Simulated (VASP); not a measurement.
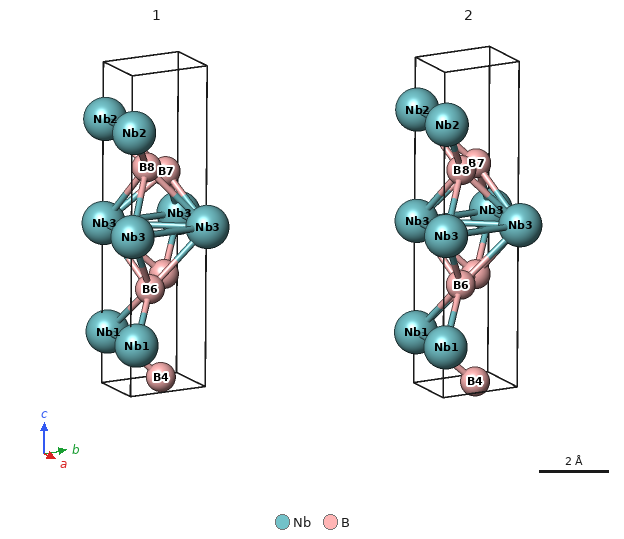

Two geometries of solid Nb3B5 (a generated structure, set up in P1), drawn at one scale. One is the start of a relaxation, the other its converged end. Style: ball-and-stick. Shown: the cell of the calculation, slightly off an axis.

All numbers below come from VASP, Kohn-Sham DFT of a periodic cell, PBE, VASP PAW PBE potentials, recommended. Settings: plane-wave cutoff 520 eV; k-point mesh 8 × 8 × 3; occupations gaussian; smearing width 0.15 eV; no spin polarisation.

**Which geometry has the lower energy?**

Structure 2 is the relaxed one. The run lets cell and atoms move. A B atom moves most relative to the cell: 0.18 Å along [2 1 −1]. By element the largest moves are B 0.18 Å, Nb 0.18 Å. Cell: a 3.131 → 3.122 Å (−0.3 %), b 3.156 → 3.122 Å (−1.1 %), c 9.499 → 9.620 Å (+1.3 %), α 90.9° → 90.0°, β 88.8° → 90.0°, γ 120.5° → 120.0°. Volume +0.4 %. Near-neighbour distances that change, for instance: B–Nb 2.076 → 2.407 Å, B–Nb 2.118 → 2.408 Å, B–Nb 2.608 → 2.356 Å, Nb–Nb 3.078 → 3.290 Å. Bond angles that change, for instance: Nb–B–Nb 75.1° → 82.9°, Nb–B–Nb 75.5° → 82.9°, Nb–B–Nb 140.5° → 135.0°. The space group (tolerance 0.01 Å) goes from P1 (No. 1) to P-6m2 (No. 187). After 14 geometry steps the energy has fallen by 204 meV per atom. Largest force component: 4.1 eV/Å at the start, 0.022 eV/Å at the end. The pressure goes from 9.52 to 0.08 GPa.

Cost: the PBE cell relaxation behind this (8 atoms in its input) took 17 min (wall time) on 2 MPI ranks of Intel Xeon Platinum 8488C (Sapphire Rapids). Command: `mpirun -np 2 vasp_std > vasp.out`. The host was shared with other jobs.

A second look at the settings:

The output of the VASP run above holds a warning:

```
You have a (more or less) 'small supercell' and for smaller cells
it is recommended to use the reciprocal-space projection scheme!
The real-space optimization is not efficient for small cells and it
is also less accurate ...
Therefore, set LREAL=.FALSE. in the INCAR file.
```

LREAL = Auto evaluates the projectors on a real-space grid. That approximation is meant to save time in large cells, and LREAL = .FALSE. avoids its error.

The run was repeated with this line in the INCAR, all else as before:

```
LREAL = .FALSE.
```

The warning no longer appears.

|  | first run | second run |
| --- | --- | --- |
| relaxed length of the first cell vector (Å) | 3.122 | 3.123 |
| relaxed length of the third cell vector (Å) | 9.620 | 9.622 |

Here the values hardly move, which could only be known by checking. The table's cell vectors are those of the input file, which needn't be the axes named or drawn above.

Both runs used VASP 6.6.1, the later one in a build with local bug fixes. The second took 16 min on one core of an Intel Xeon 6975P-C, on a shared host.
